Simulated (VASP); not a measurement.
**Geometry relaxation, with input and output: Rh (part 2 of 3)**

Continued. System: Rh (interface cell, 6 atoms in the cell). Method: Kohn-Sham DFT of a periodic cell, PBE, VASP PAW PBE potentials, recommended, no spin polarisation (VASP 6.6.1); cutoff 230 eV, 20×20×6 k-mesh, methfessel-paxton of 0.1 eV. 

Geometry of the input (Å; fractional positions):
```
2.6382  -0.0000  0.0000
-1.3191  2.2848  0.0000
0.0000  0.0000  12.9247
Rh 0.0000  0.0000  0.0000
Rh 0.3333  0.6667  0.1667
Rh 0.6667  0.3333  0.3333
Rh 0.0000  0.0000  0.5000
Rh 0.6667  0.3333  0.6667
Rh 0.3333  0.6667  0.8333
```

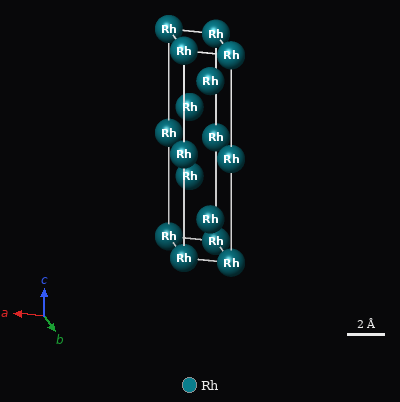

The starting structure (spheres-only view of the cell of the calculation, seen at an oblique angle).

Parts of OUTCAR, continued:
```
   k-points           NKPTS =    176   k-points in BZ     NKDIM =    176   number of bands    NBANDS=     54
   number of dos      NEDOS =    301   number of ions     NIONS =      6
   total plane-waves  NPLWV =  12544
   dimension x,y,z NGX =    14 NGY =   14 NGZ =   64
   dimension x,y,z NGXF=    28 NGYF=   28 NGZF=  128
   ions per type =               6
   NGX,Y,Z   is equivalent  to a cutoff of   8.82,  8.82,  8.23 a.u.
   NGXF,Y,Z  is equivalent  to a cutoff of  17.64, 17.64, 16.46 a.u.
 SYSTEM =  unknown system
   PREC   = accura    normal or accurate (medium, high low for compatibility)
   ISTART =      0    job   : 0-new  1-cont  2-samecut
   ICHARG =      2    charge: 1-file 2-atom 10-const
   ISPIN  =      1    spin polarized calculation?
   LNONCOLLINEAR =      F non collinear calculations
   LSORBIT =      F    spin-orbit coupling
   LASPH  =      T    aspherical Exc in radial PAW
   ENCUT  =  230.0 eV  16.90 Ry    4.11 a.u.   3.26  3.26 15.98*2*pi/ulx,y,z
   NELM   =    120;   NELMIN=  2; NELMDL= -5     # of ELM steps
   EDIFF  = 0.1E-05   stopping-criterion for ELM
   LREAL  =      F    real-space projection
   EDIFFG = -.1E-01   stopping-criterion for IOM
   NSW    =     90    number of steps for IOM
   IBRION =      2    ionic relax: 0-MD 1-quasi-New 2-CG
   NFREE  =      1    steps in history (QN), initial steepest desc. (CG)
   ISIF   =      3    stress and relaxation
   ISYM   =      2    0-nonsym 1-usesym 2-fastsym
   POTIM  = 0.5000    time-step for ionic-motion
   TEBEG  =    0.0;   TEEND  =   0.0 temperature during run
   PSTRESS=    0.0 pullay stress
   NELECT =      90.0000    total number of electrons
   NUPDOWN=      -1.0000    fix difference up-down
   EMIN   =  10.00;   EMAX   =-10.00  energy-range for DOS
   EFERMI =   0.00;   METHOD = LEGACY
   ISMEAR =     1;   SIGMA  =   0.10  broadening in eV -4-tet -1-fermi 0-gaus
   EFERMI_NEDOS =   21; number of points for ismear=-14 and -15
   IALGO  =     38    algorithm
   IMIX   =      4    mixing-type and parameters
     AMIX     =   0.40;   BMIX     =  1.00
     AMIX_MAG =   1.60;   BMIX_MAG =  1.00
  volume/ion in A,a.u.               =      12.98        87.62
  Fermi-wavevector in a.u.,A,eV,Ry     =   1.717758  3.246093 40.146624  2.950694
  Thomas-Fermi vector in A             =   2.794698
   LORBIT       =      0    0 simple, 1 ext, 2 COOP (PROOUT), +10 PAW based schemes
   GGA     = PE    functional components
   LHFCALC =     F    Hartree Fock is set to
   AEXX    =    0.0000 exact exchange contribution
   IVDW    =     0    specifies the selected vdW correction
   LEPSILON=     F    determine dielectric tensor
   LRPA    =     F    only Hartree local field effects (RPA)
 conjugate gradient relaxation of ions
 non-spin polarized calculation
 Methfessel and Paxton  Order N= 1 SIGMA  =   0.10
  energy-cutoff  :      230.00
  volume of cell :       77.91
 maximum number of plane-waves:       644
 NGX is ok and might be reduce to    14
   NGX =  7   NGY =  7   NGZ = 31

--------------------------------------- Ionic step        1  -------------------------------------------

 number of electron      90.0000014 magnetization

 Free energy of the ion-electron system (eV)
  ---------------------------------------------------
  ext. energy  EPLUGINS =         0.00000000
  ---------------------------------------------------
  free energy    TOTEN  =       -42.42913153 eV

  energy without entropy =      -42.42900334  energy(sigma->0) =      -42.42908880

------------------------ aborting loop because EDIFF is reached ----------------------------------------

  FORCE on cell =-STRESS in cart. coord.  units (eV):
  Direction    XX          YY          ZZ          XY          YZ          ZX
  --------------------------------------------------------------------------------------
  -------------------------------------------------------------------------------------
  Total       -4.6390967     -4.6390968     -4.6004378      0.0000000      0.0000000     -0.0000000
  in kB      -95.4032506    -95.4032529    -94.6082292      0.0000002      0.0000000     -0.0000000
  external PRESSURE =     -95.1382442 kB  Pullay stress =       0.0000000 kB

 VOLUME and BASIS-vectors are now :
 -----------------------------------------------------------------------------
  energy-cutoff  :      230.00
  volume of cell :       77.91
      direct lattice vectors                 reciprocal lattice vectors
     2.638243650  0.000000000  0.000000000     0.379040048  0.218838872  0.000000000
    -1.319121830  2.284786050  0.000000000     0.000000000  0.437677742  0.000000000
     0.000000000  0.000000000 12.924697640     0.000000000  0.000000000  0.077371249

 POSITION                                       TOTAL-FORCE (eV/Angst)
 -----------------------------------------------------------------------------------
      0.00000      0.00000      0.00000        -0.000000      0.000000      0.000000
     -0.00000      1.52319      2.15412        -0.000000      0.000000      0.170982
      1.31912      0.76159      4.30823         0.000000      0.000000     -0.170982
      0.00000      0.00000      6.46235        -0.000000      0.000000      0.000000
      1.31912      0.76159      8.61647         0.000000     -0.000000      0.170982
     -0.00000      1.52319     10.77058        -0.000000     -0.000000     -0.170982
 -----------------------------------------------------------------------------------
    total drift:                               -0.000000     -0.000000     -0.009652

  FREE ENERGIE OF THE ION-ELECTRON SYSTEM (eV)
  ---------------------------------------------------
  free  energy   TOTEN  =       -42.4291315278 eV

  energy  without entropy=      -42.4290033439  energy(sigma->0) =      -42.42908880

--------------------------------------- Ionic step        2  -------------------------------------------

 number of electron      89.9999907 magnetization

------------------------ aborting loop because EDIFF is reached ----------------------------------------

  FORCE on cell =-STRESS in cart. coord.  units (eV):
  Direction    XX          YY          ZZ          XY          YZ          ZX
  --------------------------------------------------------------------------------------
  -------------------------------------------------------------------------------------
  Total        2.1196979      2.1196980     16.2530547     -0.0000000      0.0000000     -0.0000000
  in kB       45.2660639     45.2660650    347.0833245     -0.0000001      0.0000000     -0.0000000
  external PRESSURE =     145.8718178 kB  Pullay stress =       0.0000000 kB

 VOLUME and BASIS-vectors are now :
 -----------------------------------------------------------------------------
  energy-cutoff  :      230.00
  volume of cell :       75.03
      direct lattice vectors                 reciprocal lattice vectors
     2.638243650  0.000000000  0.000000000     0.379040048  0.218838872  0.000000000
    -1.319121830  2.284786050  0.000000000     0.000000000  0.437677742  0.000000000
     0.000000000  0.000000000 12.446618827     0.000000000  0.000000000  0.080343105

 POSITION                                       TOTAL-FORCE (eV/Angst)
 -----------------------------------------------------------------------------------
     -0.00000      0.00000      0.00000         0.000000     -0.000000     -0.000000
     -0.00000      1.52319      2.08238        -0.000000      0.000000     -0.127193
      1.31912      0.76159      4.14093        -0.000000     -0.000000      0.127193
      2.63824      0.00000      6.22331         0.000000      0.000000     -0.000000
      1.31912      0.76159      8.30569        -0.000000     -0.000000     -0.127193
     -0.00000      1.52319     10.36424         0.000000      0.000000      0.127193
 -----------------------------------------------------------------------------------
    total drift:                                0.000000      0.000000     -0.008858

  FREE ENERGIE OF THE ION-ELECTRON SYSTEM (eV)
  ---------------------------------------------------
  free  energy   TOTEN  =       -42.2057158702 eV

  energy  without entropy=      -42.2051761977  energy(sigma->0) =      -42.20553598

--------------------------------------- Ionic step        3  -------------------------------------------

 number of electron      89.9999999 magnetization

------------------------ aborting loop because EDIFF is reached ----------------------------------------

  FORCE on cell =-STRESS in cart. coord.  units (eV):
  Direction    XX          YY          ZZ          XY          YZ          ZX
  --------------------------------------------------------------------------------------
  -------------------------------------------------------------------------------------
  Total       -3.1852425     -3.1852426     -0.0461884      0.0000000      0.0000000     -0.0000000
  in kB      -66.0271063    -66.0271079     -0.9574425      0.0000001      0.0000000     -0.0000000
  external PRESSURE =     -44.3372189 kB  Pullay stress =       0.0000000 kB

 VOLUME and BASIS-vectors are now :
 -----------------------------------------------------------------------------
  energy-cutoff  :      230.00
  volume of cell :       77.29
      direct lattice vectors                 reciprocal lattice vectors
     2.638243650  0.000000000  0.000000000     0.379040048  0.218838872  0.000000000
    -1.319121830  2.284786050  0.000000000     0.000000000  0.437677742  0.000000000
     0.000000000  0.000000000 12.822431318     0.000000000  0.000000000  0.077988330

 POSITION                                       TOTAL-FORCE (eV/Angst)
 -----------------------------------------------------------------------------------
     -0.00000      0.00000      0.00000        -0.000000     -0.000000      0.000000
     -0.00000      1.52319      2.13858        -0.000000     -0.000000      0.129475
      1.31912      0.76159      4.27264         0.000000      0.000000     -0.129475
     -0.00000      0.00000      6.41122         0.000000     -0.000000      0.000000
      1.31912      0.76159      8.54979         0.000000      0.000000      0.129475
     -0.00000      1.52319     10.68386        -0.000000     -0.000000     -0.129475
 -----------------------------------------------------------------------------------
    total drift:                               -0.000000     -0.000000     -0.009483

  FREE ENERGIE OF THE ION-ELECTRON SYSTEM (eV)
  ---------------------------------------------------
  free  energy   TOTEN  =       -42.4486067905 eV

  energy  without entropy=      -42.4485182431  energy(sigma->0) =      -42.44857727

--------------------------------------- Ionic step        4  -------------------------------------------

 number of electron      89.9999999 magnetization

------------------------ aborting loop because EDIFF is reached ----------------------------------------

  FORCE on cell =-STRESS in cart. coord.  units (eV):
  Direction    XX          YY          ZZ          XY          YZ          ZX
  --------------------------------------------------------------------------------------
  -------------------------------------------------------------------------------------
  Total       -3.1828545     -3.1828546      0.1024163      0.0000000      0.0000000      0.0000000
  in kB      -65.9965261    -65.9965277      2.1236033      0.0000001      0.0000000      0.0000000
  external PRESSURE =     -43.2898168 kB  Pullay stress =       0.0000000 kB

 VOLUME and BASIS-vectors are now :
 -----------------------------------------------------------------------------
  energy-cutoff  :      230.00
  volume of cell :       77.27
      direct lattice vectors                 reciprocal lattice vectors
     2.638243650  0.000000000  0.000000000     0.379040048  0.218838872  0.000000000
    -1.319121830  2.284786050  0.000000000     0.000000000  0.437677742  0.000000000
     0.000000000  0.000000000 12.818755096     0.000000000  0.000000000  0.078010695

 POSITION                                       TOTAL-FORCE (eV/Angst)
 -----------------------------------------------------------------------------------
     -0.00000      0.00000      0.00000        -0.000000      0.000000     -0.000000
     -0.00000      1.52319      2.13803        -0.000000      0.000000      0.127772
      1.31912      0.76159      4.27135         0.000000     -0.000000     -0.127772
      2.63824      0.00000      6.40938        -0.000000      0.000000     -0.000000
      1.31912      0.76159      8.54741        -0.000000     -0.000000      0.127772
     -0.00000      1.52319     10.68073         0.000000      0.000000     -0.127772
 -----------------------------------------------------------------------------------
    total drift:                               -0.000000     -0.000000     -0.009477

  FREE ENERGIE OF THE ION-ELECTRON SYSTEM (eV)
  ---------------------------------------------------
  free  energy   TOTEN  =       -42.4486366498 eV

  energy  without entropy=      -42.4485490587  energy(sigma->0) =      -42.44860745

--------------------------------------- Ionic step        5  -------------------------------------------

 number of electron      89.9999995 magnetization

------------------------ aborting loop because EDIFF is reached ----------------------------------------

  FORCE on cell =-STRESS in cart. coord.  units (eV):
  Direction    XX          YY          ZZ          XY          YZ          ZX
  --------------------------------------------------------------------------------------
  -------------------------------------------------------------------------------------
  Total       -3.2281917     -3.2281918      0.0103492      0.0000000      0.0000000     -0.0000000
  in kB      -66.9234372    -66.9234388      0.2145487      0.0000001      0.0000000     -0.0000000
  external PRESSURE =     -44.5441091 kB  Pullay stress =       0.0000000 kB

 VOLUME and BASIS-vectors are now :
 -----------------------------------------------------------------------------
  energy-cutoff  :      230.00
  volume of cell :       77.28
      direct lattice vectors                 reciprocal lattice vectors
     2.638243650  0.000000000  0.000000000     0.379040048  0.218838872  0.000000000
    -1.319121830  2.284786050  0.000000000     0.000000000  0.437677742  0.000000000
     0.000000000  0.000000000 12.821275106     0.000000000  0.000000000  0.077995363

 POSITION                                       TOTAL-FORCE (eV/Angst)
```

(Continued in part 3 of 3.)

Cost: the PBE cell relaxation behind this (6 atoms in its input) took 3.5 min of wall time on 2 MPI ranks of Intel Xeon Platinum 8559C (Emerald Rapids). The command was `mpirun -np 2 vasp_std > vasp.out`. The host was shared with other jobs.

Checking the settings:

A setting needs another look in the VASP run above. ENCUT = 230 eV lies below the default cutoff (ENMAX) of the Rh_pv potential. An incomplete basis shows most in the stress, where it acts as a false pressure (Pulay stress), and so also in a relaxed cell. The usual choice for stresses is about 1.3 times the largest ENMAX.

The run was repeated with this line in the INCAR, and nothing else changed:

```
ENCUT = 320
```

|  | first run | second run |
| --- | --- | --- |
| relaxed volume per atom (Å³) | 12.88 | 13.52 |
| relaxed length of the third cell vector (Å) | 12.821 | 13.462 |

With the change the relaxed volume per atom grows by 0.64 Å³ (5.0 %). As far as this setting goes, the second run's values are the better ones. But the second run ends far from its input cell, whose plane waves it kept, so it should be relaxed again from there. The other settings and the input cell are as before, and weren't tested. Both runs hold part of the cell fixed (LATTICE_CONSTRAINTS).

Both runs used VASP 6.6.1, the later one in a build with local bug fixes that don't change this comparison. The second took 13 min on one core of an Intel Xeon 6975P-C, on a shared host.
